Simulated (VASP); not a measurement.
## Geometry relaxation, with input and output: AlN (part 2 of 2)

AlN (2 atoms in the cell); Kohn-Sham DFT of a periodic cell, PBE, VASP PAW PBE potentials, recommended, no spin polarisation (VASP 6.6.1); cutoff 350 eV, 12×12×12 k-mesh, Gaussian smearing of 0.02 eV. The structure derives from a Materials Project entry.

Geometry of the input (Å; fractional positions):
```
0.0000  2.1840  2.1840
2.1840  0.0000  2.1840
2.1840  2.1840  0.0000
Al 0.0000  0.0000  0.0000
N  0.7500  0.7500  0.7500
```

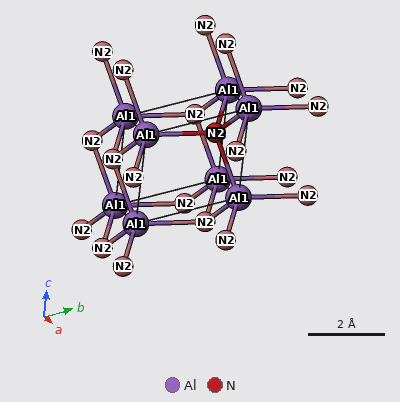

*The geometry at step 1, counting from 0 (ball-and-stick view of the cell of the calculation, seen slightly off an axis; neighbours outside the cell are drawn fainter; atoms are numbered from 1 in the order of the input).*

### Parts of OUTCAR, continued
```
   k-points           NKPTS =     72   k-points in BZ     NKDIM =     72   number of bands    NBANDS=      8
   number of dos      NEDOS =    301   number of ions     NIONS =      2
   total plane-waves  NPLWV =   8000
   dimension x,y,z NGX =    20 NGY =   20 NGZ =   20
   dimension x,y,z NGXF=    40 NGYF=   40 NGZF=   40
   ions per type =               1   1
   NGX,Y,Z   is equivalent  to a cutoff of  10.77, 10.77, 10.77 a.u.
   NGXF,Y,Z  is equivalent  to a cutoff of  21.53, 21.53, 21.53 a.u.
 SYSTEM =  AlN
   PREC   = accura    normal or accurate (medium, high low for compatibility)
   ISTART =      0    job   : 0-new  1-cont  2-samecut
   ICHARG =      2    charge: 1-file 2-atom 10-const
   ISPIN  =      1    spin polarized calculation?
   LNONCOLLINEAR =      F non collinear calculations
   LSORBIT =      F    spin-orbit coupling
   LASPH  =      T    aspherical Exc in radial PAW
   ENCUT  =  350.0 eV  25.72 Ry    5.07 a.u.   4.71  4.71  4.71*2*pi/ulx,y,z
   NELM   =     80;   NELMIN=  2; NELMDL= -5     # of ELM steps
   EDIFF  = 0.1E-06   stopping-criterion for ELM
   LREAL  =      F    real-space projection
   EDIFFG = -.2E-02   stopping-criterion for IOM
   NSW    =     80    number of steps for IOM
   IBRION =      2    ionic relax: 0-MD 1-quasi-New 2-CG
   NFREE  =      1    steps in history (QN), initial steepest desc. (CG)
   ISIF   =      3    stress and relaxation
   ISYM   =      2    0-nonsym 1-usesym 2-fastsym
   POTIM  = 0.5000    time-step for ionic-motion
   TEBEG  =    0.0;   TEEND  =   0.0 temperature during run
   PSTRESS=    0.0 pullay stress
   NELECT =       8.0000    total number of electrons
   NUPDOWN=      -1.0000    fix difference up-down
   EMIN   =  10.00;   EMAX   =-10.00  energy-range for DOS
   EFERMI =   0.00;   METHOD = LEGACY
   ISMEAR =     0;   SIGMA  =   0.02  broadening in eV -4-tet -1-fermi 0-gaus
   EFERMI_NEDOS =   21; number of points for ismear=-14 and -15
   IALGO  =     38    algorithm
   IMIX   =      4    mixing-type and parameters
     AMIX     =   0.40;   BMIX     =  1.00
     AMIX_MAG =   1.60;   BMIX_MAG =  1.00
  volume/ion in A,a.u.               =      10.42        70.30
  Fermi-wavevector in a.u.,A,eV,Ry     =   1.189899  2.248583 19.263943  1.415860
  Thomas-Fermi vector in A             =   2.325996
   LORBIT       =      0    0 simple, 1 ext, 2 COOP (PROOUT), +10 PAW based schemes
   GGA     = PE    functional components
   LHFCALC =     F    Hartree Fock is set to
   AEXX    =    0.0000 exact exchange contribution
   IVDW    =     0    specifies the selected vdW correction
   LEPSILON=     F    determine dielectric tensor
   LRPA    =     F    only Hartree local field effects (RPA)
 conjugate gradient relaxation of ions
 non-spin polarized calculation
 Gauss-broadening in eV      SIGMA  =   0.02
  energy-cutoff  :      350.00
  volume of cell :       20.83
 maximum number of plane-waves:       331
   NGX =  9   NGY =  9   NGZ =  9

--------------------------------------- Ionic step        1  -------------------------------------------

 number of electron       8.0000004 magnetization

 Free energy of the ion-electron system (eV)
  ---------------------------------------------------
  ext. energy  EPLUGINS =         0.00000000
  ---------------------------------------------------
  free energy    TOTEN  =       -14.82375410 eV

  energy without entropy =      -14.82375410  energy(sigma->0) =      -14.82375410

------------------------ aborting loop because EDIFF is reached ----------------------------------------

  FORCE on cell =-STRESS in cart. coord.  units (eV):
  Direction    XX          YY          ZZ          XY          YZ          ZX
  --------------------------------------------------------------------------------------
  -------------------------------------------------------------------------------------
  Total       -0.6265615     -0.6265615     -0.6265615      0.0000000      0.0000000      0.0000000
  in kB      -48.1826009    -48.1826009    -48.1826009      0.0000000      0.0000000      0.0000000
  external PRESSURE =     -48.1826009 kB  Pullay stress =       0.0000000 kB

 VOLUME and BASIS-vectors are now :
 -----------------------------------------------------------------------------
  energy-cutoff  :      350.00
  volume of cell :       20.83
      direct lattice vectors                 reciprocal lattice vectors
     0.000000000  2.183993560  2.183993560    -0.228938404  0.228938404  0.228938404
     2.183993560  0.000000000  2.183993560     0.228938404 -0.228938404  0.228938404
     2.183993560  2.183993560  0.000000000     0.228938404  0.228938404 -0.228938404

 POSITION                                       TOTAL-FORCE (eV/Angst)
 -----------------------------------------------------------------------------------
      0.00000      0.00000      0.00000         0.000000      0.000000      0.000000
      3.27599      3.27599      3.27599        -0.000000     -0.000000     -0.000000
 -----------------------------------------------------------------------------------
    total drift:                                0.000000      0.000000      0.000001

  FREE ENERGIE OF THE ION-ELECTRON SYSTEM (eV)
  ---------------------------------------------------
  free  energy   TOTEN  =       -14.8237541003 eV

  energy  without entropy=      -14.8237541003  energy(sigma->0) =      -14.82375410

--------------------------------------- Ionic step        2  -------------------------------------------

 number of electron       8.0000003 magnetization

------------------------ aborting loop because EDIFF is reached ----------------------------------------

  FORCE on cell =-STRESS in cart. coord.  units (eV):
  Direction    XX          YY          ZZ          XY          YZ          ZX
  --------------------------------------------------------------------------------------
  -------------------------------------------------------------------------------------
  Total        0.8662488      0.8662488      0.8662488      0.0000000     -0.0000000      0.0000000
  in kB       69.7285433     69.7285433     69.7285433      0.0000000     -0.0000000      0.0000000
  external PRESSURE =      69.7285433 kB  Pullay stress =       0.0000000 kB

 VOLUME and BASIS-vectors are now :
 -----------------------------------------------------------------------------
  energy-cutoff  :      350.00
  volume of cell :       19.90
      direct lattice vectors                 reciprocal lattice vectors
     0.000000000  2.150985784  2.150985784    -0.232451560  0.232451560  0.232451560
     2.150985784  0.000000000  2.150985784     0.232451560 -0.232451560  0.232451560
     2.150985784  2.150985784  0.000000000     0.232451560  0.232451560 -0.232451560

 POSITION                                       TOTAL-FORCE (eV/Angst)
 -----------------------------------------------------------------------------------
      0.00000      2.15099      2.15099         0.000000      0.000000      0.000000
      3.22648      3.22648      3.22648        -0.000000     -0.000000     -0.000000
 -----------------------------------------------------------------------------------
    total drift:                                0.000000      0.000000      0.000000

  FREE ENERGIE OF THE ION-ELECTRON SYSTEM (eV)
  ---------------------------------------------------
  free  energy   TOTEN  =       -14.8186509548 eV

  energy  without entropy=      -14.8186509548  energy(sigma->0) =      -14.81865095

--------------------------------------- Ionic step        3  -------------------------------------------

 number of electron       8.0000004 magnetization

 Free energy of the ion-electron system (eV)
  ---------------------------------------------------
  ext. energy  EPLUGINS =         0.00000000
  ---------------------------------------------------
  free energy    TOTEN  =       -14.82990570 eV

  energy without entropy =      -14.82990570  energy(sigma->0) =      -14.82990570

 E-fermi :   6.2865     XC(G=0): -11.0196

 val. band max:        6.1452030197   @ k =  -0.0833   0.0833   0.0000
 cond. band min:       9.4890758743   @ k =   0.5000   0.5000   0.0000
 fundamental gap:      3.3438728546
 Fermi energy:         6.2865020539

 k-point     1 :       0.0000    0.0000    0.0000
  band No.  band energies     occupation
      1      -8.9644      2.00000
      2       6.1426      2.00000
      3       6.1426      2.00000
      4       6.1426      2.00000
      5      10.5073      0.00000
      6      18.9138      0.00000
      7      18.9138      0.00000
      8      18.9138      0.00000

 k-point     2 :       0.0833    0.0000    0.0000
  band No.  band energies     occupation
      1      -8.8599      2.00000
      2       5.5703      2.00000
      3       6.1135      2.00000
      4       6.1135      2.00000
      5      10.9954      0.00000
      6      18.6395      0.00000
      7      19.0183      0.00000
      8      19.0183      0.00000

 k-point     3 :       0.1667    0.0000    0.0000
  band No.  band energies     occupation
      1      -8.5580      2.00000
      2       4.2924      2.00000
      3       6.0291      2.00000
      4       6.0291      2.00000
      5      11.9383      0.00000
      6      18.0092      0.00000
      7      19.0800      0.00000
      8      19.0800      0.00000

 k-point     4 :       0.2500    0.0000    0.0000
  band No.  band energies     occupation
      1      -8.0954      2.00000
      2       2.8651      2.00000
      3       5.9044      2.00000
      4       5.9044      2.00000
      5      12.7816      0.00000
      6      17.3289      0.00000
      7      18.6521      0.00000
      8      18.6521      0.00000

 k-point     5 :       0.3333    0.0000    0.0000
  band No.  band energies     occupation
      1      -7.5492      2.00000
      2       1.5543      2.00000
      3       5.7909      2.00000
      4       5.7909      2.00000
      5      13.3373      0.00000
      6      16.7558      0.00000
      7      18.0351      0.00000
      8      18.0351      0.00000

 [... the levels of 18 k-points are left out ...]

 k-point    24 :      -0.4167    0.1667    0.0000
  band No.  band energies     occupation
      1      -6.6822      2.00000
      2       0.6971      2.00000
      3       4.3656      2.00000
      4       5.4441      2.00000
      5      13.8960      0.00000
      6      15.1532      0.00000
      7      18.3426      0.00000
      8      18.6068      0.00000

 [... further k-points ...]

------------------------ aborting loop because EDIFF is reached ----------------------------------------

  FORCE on cell =-STRESS in cart. coord.  units (eV):
  Direction    XX          YY          ZZ          XY          YZ          ZX
  --------------------------------------------------------------------------------------
  -------------------------------------------------------------------------------------
  Total       -0.0030349     -0.0030349     -0.0030349      0.0000000      0.0000000      0.0000000
  in kB       -0.2379572     -0.2379572     -0.2379572      0.0000000      0.0000000      0.0000000
  external PRESSURE =      -0.2379572 kB  Pullay stress =       0.0000000 kB

 VOLUME and BASIS-vectors are now :
 -----------------------------------------------------------------------------
  energy-cutoff  :      350.00
  volume of cell :       20.43
      direct lattice vectors                 reciprocal lattice vectors
     0.000000000  2.169902873  2.169902873    -0.230425060  0.230425060  0.230425060
     2.169902873  0.000000000  2.169902873     0.230425060 -0.230425060  0.230425060
     2.169902873  2.169902873  0.000000000     0.230425060  0.230425060 -0.230425060

 POSITION                                       TOTAL-FORCE (eV/Angst)
 -----------------------------------------------------------------------------------
      0.00000      0.00000      0.00000        -0.000000      0.000000     -0.000000
      3.25485      3.25485      3.25485         0.000000     -0.000000      0.000000
 -----------------------------------------------------------------------------------
    total drift:                                0.000000      0.000000      0.000000

  FREE ENERGIE OF THE ION-ELECTRON SYSTEM (eV)
  ---------------------------------------------------
  free  energy   TOTEN  =       -14.8299056969 eV

  energy  without entropy=      -14.8299056969  energy(sigma->0) =      -14.82990570

 reached required accuracy - stopping structural energy minimisation
```

### CONTCAR
```
AlN
   1.00000000000000
     0.0000000000000000    2.1699028733445376    2.1699028733445376
     2.1699028733445376    0.0000000000000000    2.1699028733445376
     2.1699028733445376    2.1699028733445376    0.0000000000000000
  Al              N
     1     1
Direct
     0.0000000000000000    0.0000000000000000    0.0000000000000000
     0.7500000000000000    0.7500000000000000    0.7500000000000000

  0.00000000E+00  0.00000000E+00  0.00000000E+00
  0.00000000E+00  0.00000000E+00  0.00000000E+00
```

### Trajectory as extended XYZ (Å, eV, eV/Å), 3 frames, from step=0 to step=2
```
2
Lattice="0.0000 2.1840 2.1840 2.1840 0.0000 2.1840 2.1840 2.1840 0.0000" Properties=species:S:1:pos:R:3:forces:R:3 step=0 energy=-14.82375
Al    0.0000    0.0000    0.0000    0.0000   0.0000   0.0000
N     3.2760    3.2760    3.2760    0.0000   0.0000   0.0000
2
Lattice="0.0000 2.1510 2.1510 2.1510 0.0000 2.1510 2.1510 2.1510 0.0000" Properties=species:S:1:pos:R:3:forces:R:3 step=1 energy=-14.81865
Al    0.0000    2.1510    2.1510    0.0000   0.0000   0.0000
N     3.2265    3.2265    3.2265    0.0000   0.0000   0.0000
2
Lattice="0.0000 2.1699 2.1699 2.1699 0.0000 2.1699 2.1699 2.1699 0.0000" Properties=species:S:1:pos:R:3:forces:R:3 step=2 energy=-14.82991
Al    0.0000    0.0000    0.0000    0.0000   0.0000   0.0000
N     3.2549    3.2549    3.2549    0.0000   0.0000   0.0000
```

### Key numbers

```csv
quantity,value
outcome,converged
space group (tolerance 0.01 Å),F-43m (216)
electrons treated,8
free energy,−14.8299 eV
Fermi energy,6.287 eV
gap on the k-point mesh,3.34 eV
pressure,−0.02 GPa
final volume,20.43 Å³
largest force (length of the vector) at the end,under 0.001 eV/Å
final cell,"a = 3.069 Å, b = 3.069 Å, c = 3.069 Å, α = 60.00°, β = 60.00°, γ = 60.00°"
wall time,12 s
peak memory,0.12 GiB
```

Hardware: one MPI rank of Intel Xeon Platinum 8488C (Sapphire Rapids). The host was shared with other jobs.

Checking the settings:

There is a fault in the input of the VASP run above. ENCUT = 350 eV lies below the default cutoff (ENMAX) of the N potential. An incomplete basis shows most in the stress, where it acts as a false pressure (Pulay stress), and so also in a relaxed cell. The usual choice for stresses is about 1.3 times the largest ENMAX.

So the calculation was run again with this line in the INCAR, all else as before:

```
ENCUT = 520
```

|  | first run | second run |
| --- | --- | --- |
| relaxed volume per atom (Å³) | 10.22 | 10.66 |
| relaxed length of the first cell vector (Å) | 3.069 | 3.112 |
| gap on the k mesh (eV) | 3.34 | 3.31 |

With the change the relaxed volume per atom grows by 0.44 Å³ (4.3 %). As far as this setting goes, the second run's values are the better ones. The other settings and the input cell are as before, and weren't tested.

Both runs used VASP 6.6.1, the later one in a build with local bug fixes that don't change this comparison. The second took 13 s on one core of an Intel Xeon 6975P-C, on a shared host.

The calculation was started with:

```sh
cat potpaw_PBE.64/Al/POTCAR potpaw_PBE.64/N/POTCAR > POTCAR
mpirun -np 1 vasp_std > vasp.out
```
